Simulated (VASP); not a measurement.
**Run report: Ni, geometry relaxation (part 3 of 3)**

Continued. System: Ni (Fm-3m, 1 atom in the cell). Method: Kohn-Sham DFT of a periodic cell, PBE, VASP PAW PBE potentials, recommended, spin-polarised (VASP 6.6.1); cutoff 230 eV, 20×20×20 k-mesh, methfessel-paxton of 0.1 eV, collinear spins. The structure was built on a prototype by a generator; it need not be a known phase.

Geometry of the input (Å; fractional positions):
```
0.0000  1.7350  1.7350
1.7350  0.0000  1.7350
1.7350  1.7350  0.0000
Ni 0.0000  0.0000  0.0000
```

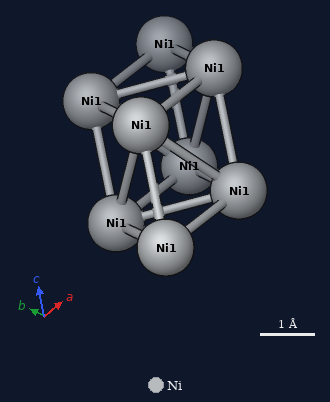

*The geometry at step 3, counting from 0 (ball-and-stick view of the cell of the calculation, seen slightly off an axis; atoms are numbered from 1 in the order of the input).*

Parts of OUTCAR, continued
```
  energy  without entropy=       -5.4049034985  energy(sigma->0) =       -5.40471456

--------------------------------------- Ionic step        4  -------------------------------------------

 number of electron       9.9999943 magnetization       0.6112052

------------------------ aborting loop because EDIFF is reached ----------------------------------------

  FORCE on cell =-STRESS in cart. coord.  units (eV):
  Direction    XX          YY          ZZ          XY          YZ          ZX
  --------------------------------------------------------------------------------------
  -------------------------------------------------------------------------------------
  Total       -0.0056578     -0.0056578     -0.0056578      0.0000000      0.0000000      0.0000000
  in kB       -0.9217046     -0.9217046     -0.9217046      0.0000000      0.0000000      0.0000000
  external PRESSURE =      -0.9217046 kB  Pullay stress =       0.0000000 kB

 VOLUME and BASIS-vectors are now :
 -----------------------------------------------------------------------------
  energy-cutoff  :      230.00
  volume of cell :        9.83
      direct lattice vectors                 reciprocal lattice vectors
     0.000000000  1.700504312  1.700504312    -0.294030422  0.294030422  0.294030422
     1.700504312  0.000000000  1.700504312     0.294030422 -0.294030422  0.294030422
     1.700504312  1.700504312 -0.000000000     0.294030422  0.294030422 -0.294030422

 POSITION                                       TOTAL-FORCE (eV/Angst)
 -----------------------------------------------------------------------------------
      1.70050      3.40101      1.70050         0.000000     -0.000000      0.000000
 -----------------------------------------------------------------------------------
    total drift:                                0.000000      0.000000      0.000000

  FREE ENERGIE OF THE ION-ELECTRON SYSTEM (eV)
  ---------------------------------------------------
  free  energy   TOTEN  =        -5.4048789938 eV

  energy  without entropy=       -5.4051780405  energy(sigma->0) =       -5.40497868

--------------------------------------- Ionic step        5  -------------------------------------------

 number of electron       9.9999947 magnetization       0.6109890

------------------------ aborting loop because EDIFF is reached ----------------------------------------

  FORCE on cell =-STRESS in cart. coord.  units (eV):
  Direction    XX          YY          ZZ          XY          YZ          ZX
  --------------------------------------------------------------------------------------
  -------------------------------------------------------------------------------------
  Total        0.0308444      0.0308444      0.0308444     -0.0000000     -0.0000000      0.0000000
  in kB        5.0309770      5.0309770      5.0309770     -0.0000000     -0.0000000      0.0000000
  external PRESSURE =       5.0309770 kB  Pullay stress =       0.0000000 kB

 VOLUME and BASIS-vectors are now :
 -----------------------------------------------------------------------------
  energy-cutoff  :      230.00
  volume of cell :        9.82
      direct lattice vectors                 reciprocal lattice vectors
     0.000000000  1.699814397  1.699814397    -0.294149762  0.294149762  0.294149762
     1.699814397  0.000000000  1.699814397     0.294149762 -0.294149762  0.294149762
     1.699814397  1.699814397 -0.000000000     0.294149762  0.294149762 -0.294149762

 POSITION                                       TOTAL-FORCE (eV/Angst)
 -----------------------------------------------------------------------------------
      0.00000      0.00000      0.00000        -0.000000      0.000000      0.000000
 -----------------------------------------------------------------------------------
    total drift:                               -0.000000     -0.000000     -0.000000

  FREE ENERGIE OF THE ION-ELECTRON SYSTEM (eV)
  ---------------------------------------------------
  free  energy   TOTEN  =        -5.4048652857 eV

  energy  without entropy=       -5.4051700938  energy(sigma->0) =       -5.40496689

--------------------------------------- Ionic step        6  -------------------------------------------

 number of electron       9.9999937 magnetization       0.6110703

------------------------ aborting loop because EDIFF is reached ----------------------------------------

  FORCE on cell =-STRESS in cart. coord.  units (eV):
  Direction    XX          YY          ZZ          XY          YZ          ZX
  --------------------------------------------------------------------------------------
  -------------------------------------------------------------------------------------
  Total       -0.0822238     -0.0822238     -0.0822238      0.0000000      0.0000000     -0.0000000
  in kB      -13.3609106    -13.3609106    -13.3609106      0.0000000      0.0000000     -0.0000000
  external PRESSURE =     -13.3609106 kB  Pullay stress =       0.0000000 kB

 VOLUME and BASIS-vectors are now :
 -----------------------------------------------------------------------------
  energy-cutoff  :      230.00
  volume of cell :        9.86
      direct lattice vectors                 reciprocal lattice vectors
    -0.000000000  1.701952152  1.701952152    -0.293780292  0.293780292  0.293780292
     1.701952152 -0.000000000  1.701952152     0.293780292 -0.293780292  0.293780292
     1.701952152  1.701952152  0.000000000     0.293780292  0.293780292 -0.293780292

 POSITION                                       TOTAL-FORCE (eV/Angst)
 -----------------------------------------------------------------------------------
      3.40390      1.70195      1.70195         0.000000     -0.000000     -0.000000
 -----------------------------------------------------------------------------------
    total drift:                                0.000000      0.000000      0.000000

  FREE ENERGIE OF THE ION-ELECTRON SYSTEM (eV)
  ---------------------------------------------------
  free  energy   TOTEN  =        -5.4047634462 eV

  energy  without entropy=       -5.4050530720  energy(sigma->0) =       -5.40485999

--------------------------------------- Ionic step        7  -------------------------------------------

 number of electron       9.9999944 magnetization       0.6111582

 Free energy of the ion-electron system (eV)
  ---------------------------------------------------
  ext. energy  EPLUGINS =         0.00000000
  ---------------------------------------------------
  free energy    TOTEN  =        -5.40487980 eV

  energy without entropy =       -5.40518001  energy(sigma->0) =       -5.40497987

 E-fermi :  10.8107     XC(G=0): -13.8565

 val. band max:       10.8086480433   @ k =  -0.2500   0.1000   0.0000
 cond. band min:      10.8127495109   @ k =   0.3500   0.2000   0.0500
 fundamental gap:      0.0041014676
 Fermi energy:        10.8106627790

 spin component 1

 k-point     1 :       0.0000    0.0000    0.0000
  band No.  band energies     occupation
      1       1.1466      1.00000
      2       8.1671      1.00000
      3       8.1671      1.00000
      4       8.1671      1.00000
      5       9.4903      1.00000
      6       9.4903      1.00000
      7      35.5497      0.00000
      8      40.1736      0.00000
      9      40.1736      0.00000

 k-point     2 :       0.0500    0.0000    0.0000
  band No.  band energies     occupation
      1       1.2524      1.00000
      2       8.1112      1.00000
      3       8.1904      1.00000
      4       8.1904      1.00000
      5       9.4767      1.00000
      6       9.4767      1.00000
      7      35.3549      0.00000
      8      38.8057      0.00000
      9      40.0182      0.00000

 k-point     3 :       0.1000    0.0000    0.0000
  band No.  band energies     occupation
      1       1.5654      1.00000
      2       8.0249      1.00000
      3       8.2438      1.00000
      4       8.2438      1.00000
      5       9.4481      1.00000
      6       9.4481      1.00000
      7      34.2062      0.00000
      8      37.2027      0.00000
      9      39.6393      0.00000

 k-point     4 :       0.1500    0.0000    0.0000
  band No.  band energies     occupation
      1       2.0719      1.00000
      2       7.9012      1.00000
      3       8.3247      1.00000
      4       8.3247      1.00000
      5       9.4064      1.00000
      6       9.4064      1.00000
      7      31.8173      0.00000
      8      36.6123      0.00000
      9      39.1737      0.00000

 k-point     5 :       0.2000    0.0000    0.0000
  band No.  band energies     occupation
      1       2.7433      1.00000
      2       7.7947      1.00000
      3       8.3933      1.00000
      4       8.3933      1.00000
      5       9.4297      1.00000
      6       9.4297      1.00000
      7      29.1367      0.00000
      8      36.2261      0.00000
      9      38.7388      0.00000

 [... the levels of 18 k-points are left out ...]

 k-point    24 :      -0.3500    0.0500    0.0000
  band No.  band energies     occupation
      1       5.1261      1.00000
      2       8.2224      1.00000
      3       8.2742      1.00000
      4       8.4207      1.00000
      5       9.8513      1.00000
      6      10.2587      1.00000
      7      20.9003      0.00000
      8      33.7770      0.00000
      9      36.4996      0.00000

 [... further k-points ...]

 spin component 2

 k-point     1 :       0.0000    0.0000    0.0000
  band No.  band energies     occupation
      1       1.1196      1.00000
      2       8.8940      1.00000
      3       8.8940      1.00000
      4       8.8940      1.00000
      5      10.0599      1.00000
      6      10.0599      1.00000
      7      35.3998      0.00000
      8      40.1474      0.00000
      9      40.1475      0.00000

 k-point     2 :       0.0500    0.0000    0.0000
  band No.  band energies     occupation
      1       1.2255      1.00000
      2       8.8368      1.00000
      3       8.9186      1.00000
      4       8.9186      1.00000
      5      10.0456      1.00000
      6      10.0456      1.00000
      7      35.2252      0.00000
      8      38.7895      0.00000
      9      40.0042      0.00000

 k-point     3 :       0.1000    0.0000    0.0000
  band No.  band energies     occupation
      1       1.5392      1.00000
      2       8.7401      1.00000
      3       8.9749      1.00000
      4       8.9749      1.00000
      5      10.0166      1.00000
      6      10.0166      1.00000
      7      34.1734      0.00000
      8      37.1327      0.00000
      9      39.6517      0.00000

 k-point     4 :       0.1500    0.0000    0.0000
  band No.  band energies     occupation
      1       2.0482      1.00000
      2       8.5988      1.00000
      3       9.0527      1.00000
      4       9.0527      1.00000
      5       9.9820      1.00000
      6       9.9820      1.00000
      7      31.8705      0.00000
      8      36.5026      0.00000
      9      39.2148      0.00000

 k-point     5 :       0.2000    0.0000    0.0000
  band No.  band energies     occupation
      1       2.7274      1.00000
      2       8.4630      1.00000
      3       9.1007      1.00000
      4       9.1007      1.00000
      5      10.0292      1.00000
      6      10.0292      1.00000
      7      29.2374      0.00000
      8      36.1119      0.00000
      9      38.8023      0.00000

 [... the levels of 18 k-points are left out ...]

 k-point    24 :      -0.3500    0.0500    0.0000
  band No.  band energies     occupation
      1       5.3562      1.00000
      2       8.7510      1.00000
      3       8.8471      1.00000
      4       8.8851      1.00000
      5      10.5641      1.00135
      6      10.9339     -0.03545
      7      21.1512      0.00000
      8      33.7201      0.00000
      9      36.5350      0.00000

 [... further k-points ...]

------------------------ aborting loop because EDIFF is reached ----------------------------------------

  FORCE on cell =-STRESS in cart. coord.  units (eV):
  Direction    XX          YY          ZZ          XY          YZ          ZX
  --------------------------------------------------------------------------------------
  -------------------------------------------------------------------------------------
  Total        0.0016758      0.0016758      0.0016758      0.0000000      0.0000000      0.0000000
  in kB        0.2730701      0.2730701      0.2730701      0.0000000      0.0000000      0.0000000
  external PRESSURE =       0.2730701 kB  Pullay stress =       0.0000000 kB

 VOLUME and BASIS-vectors are now :
 -----------------------------------------------------------------------------
  energy-cutoff  :      230.00
  volume of cell :        9.83
      direct lattice vectors                 reciprocal lattice vectors
    -0.000000000  1.700369171  1.700369171    -0.294053790  0.294053790  0.294053790
     1.700369171 -0.000000000  1.700369171     0.294053790 -0.294053790  0.294053790
     1.700369171  1.700369171  0.000000000     0.294053790  0.294053790 -0.294053790

 POSITION                                       TOTAL-FORCE (eV/Angst)
 -----------------------------------------------------------------------------------
     -0.00000      0.00000      0.00000         0.000000      0.000000     -0.000000
 -----------------------------------------------------------------------------------
    total drift:                               -0.000000     -0.000000     -0.000000

  FREE ENERGIE OF THE ION-ELECTRON SYSTEM (eV)
  ---------------------------------------------------
  free  energy   TOTEN  =        -5.4048798003 eV

  energy  without entropy=       -5.4051800087  energy(sigma->0) =       -5.40497987

 reached required accuracy - stopping structural energy minimisation

 total charge

# of ion       s       p       d       tot
------------------------------------------
    1        0.541   0.590   8.415   9.547

 magnetization (x)

# of ion       s       p       d       tot
------------------------------------------
    1       -0.006  -0.026   0.648   0.616
```

CONTCAR
```
Ni
   1.00000000000000
    -0.0000000000000000    1.7003691714194760    1.7003691714194760
     1.7003691714194757   -0.0000000000000000    1.7003691714194760
     1.7003691714194757    1.7003691714194760    0.0000000000000000
  Ni
     1
Direct
     0.0000000000000000    0.0000000000000000    0.0000000000000000

  0.00000000E+00  0.00000000E+00  0.00000000E+00
```

Trajectory as extended XYZ (Å, eV, eV/Å), 7 frames, from step=0 to step=6
```
1
Lattice="0.0000 1.7350 1.7350 1.7350 0.0000 1.7350 1.7350 1.7350 0.0000" Properties=species:S:1:pos:R:3:forces:R:3 step=0 energy=-5.34919
Ni    0.0000    0.0000    0.0000    0.0000   0.0000   0.0000
1
Lattice="0.0000 1.5792 1.5792 1.5792 0.0000 1.5792 1.5792 1.5792 -0.0000" Properties=species:S:1:pos:R:3:forces:R:3 step=1 energy=-4.67211
Ni    1.5792    3.1585    1.5792    0.0000   0.0000   0.0000
1
Lattice="0.0000 1.7027 1.7027 1.7027 0.0000 1.7027 1.7027 1.7027 -0.0000" Properties=species:S:1:pos:R:3:forces:R:3 step=2 energy=-5.40462
Ni    0.0000    0.0000    0.0000    0.0000   0.0000   0.0000
1
Lattice="0.0000 1.7005 1.7005 1.7005 0.0000 1.7005 1.7005 1.7005 -0.0000" Properties=species:S:1:pos:R:3:forces:R:3 step=3 energy=-5.40488
Ni    1.7005    3.4010    1.7005    0.0000   0.0000   0.0000
1
Lattice="0.0000 1.6998 1.6998 1.6998 0.0000 1.6998 1.6998 1.6998 -0.0000" Properties=species:S:1:pos:R:3:forces:R:3 step=4 energy=-5.40487
Ni    0.0000    0.0000    0.0000    0.0000   0.0000   0.0000
1
Lattice="-0.0000 1.7020 1.7020 1.7020 -0.0000 1.7020 1.7020 1.7020 0.0000" Properties=species:S:1:pos:R:3:forces:R:3 step=5 energy=-5.40476
Ni    3.4039    1.7020    1.7020    0.0000   0.0000   0.0000
1
Lattice="-0.0000 1.7004 1.7004 1.7004 -0.0000 1.7004 1.7004 1.7004 0.0000" Properties=species:S:1:pos:R:3:forces:R:3 step=6 energy=-5.40488
Ni    0.0000    0.0000    0.0000    0.0000   0.0000   0.0000
```

Key numbers

| quantity | value |
| --- | --- |
| outcome | converged |
| space group (tolerance 0.01 Å) | Fm-3m (225) |
| electrons treated | 10 |
| free energy | −5.4049 eV |
| Fermi energy | 10.811 eV |
| gap on the k-point mesh | none (metallic) |
| net moment of the cell | 0.61 μB |
| pressure | 0.03 GPa |
| final volume | 9.83 Å³ |
| largest force (length of the vector) at the end | under 0.001 eV/Å |
| final cell | a = 2.405 Å, b = 2.405 Å, c = 2.405 Å, α = 60.00°, β = 60.00°, γ = 60.00° |
| wall time | 42 s |
| peak memory | 0.1 GiB |

Remarks

The volume changed by more than 5 % on the plane waves of the start, so the result carries a basis error; a second relaxation from the end is advised.

Hardware used: one MPI rank of AMD EPYC 9R45 (Zen 5). The host was shared with other jobs.

Follow-up:

A setting needs another look in the VASP run above. ENCUT = 230 eV lies below the default cutoff (ENMAX) of the Ni potential. An incomplete basis shows most in the stress, where it acts as a false pressure (Pulay stress), and so also in a relaxed cell. The usual choice for stresses is about 1.3 times the largest ENMAX.

So the calculation was run again with this line in the INCAR, and nothing else changed:

```
ENCUT = 360
```

|  | first run | second run |
| --- | --- | --- |
| relaxed volume per atom (Å³) | 9.83 | 10.86 |
| relaxed length of the first cell vector (Å) | 2.405 | 2.485 |
| size of the cell's net moment (μB) | 0.61 | 0.63 |

With the change the relaxed volume per atom grows by 1.03 Å³ (10 %). As far as this setting goes, the second run's values are the better ones. The other settings and the input cell are as before, and weren't tested.

Both runs used VASP 6.6.1, the later one in a build with local bug fixes that don't change this comparison. The second took 34 s on one core of an Intel Xeon 6975P-C, on a shared host.

The run was started with:

```sh
cat potpaw_PBE.64/Ni/POTCAR > POTCAR
mpirun -np 1 vasp_std > vasp.out
```
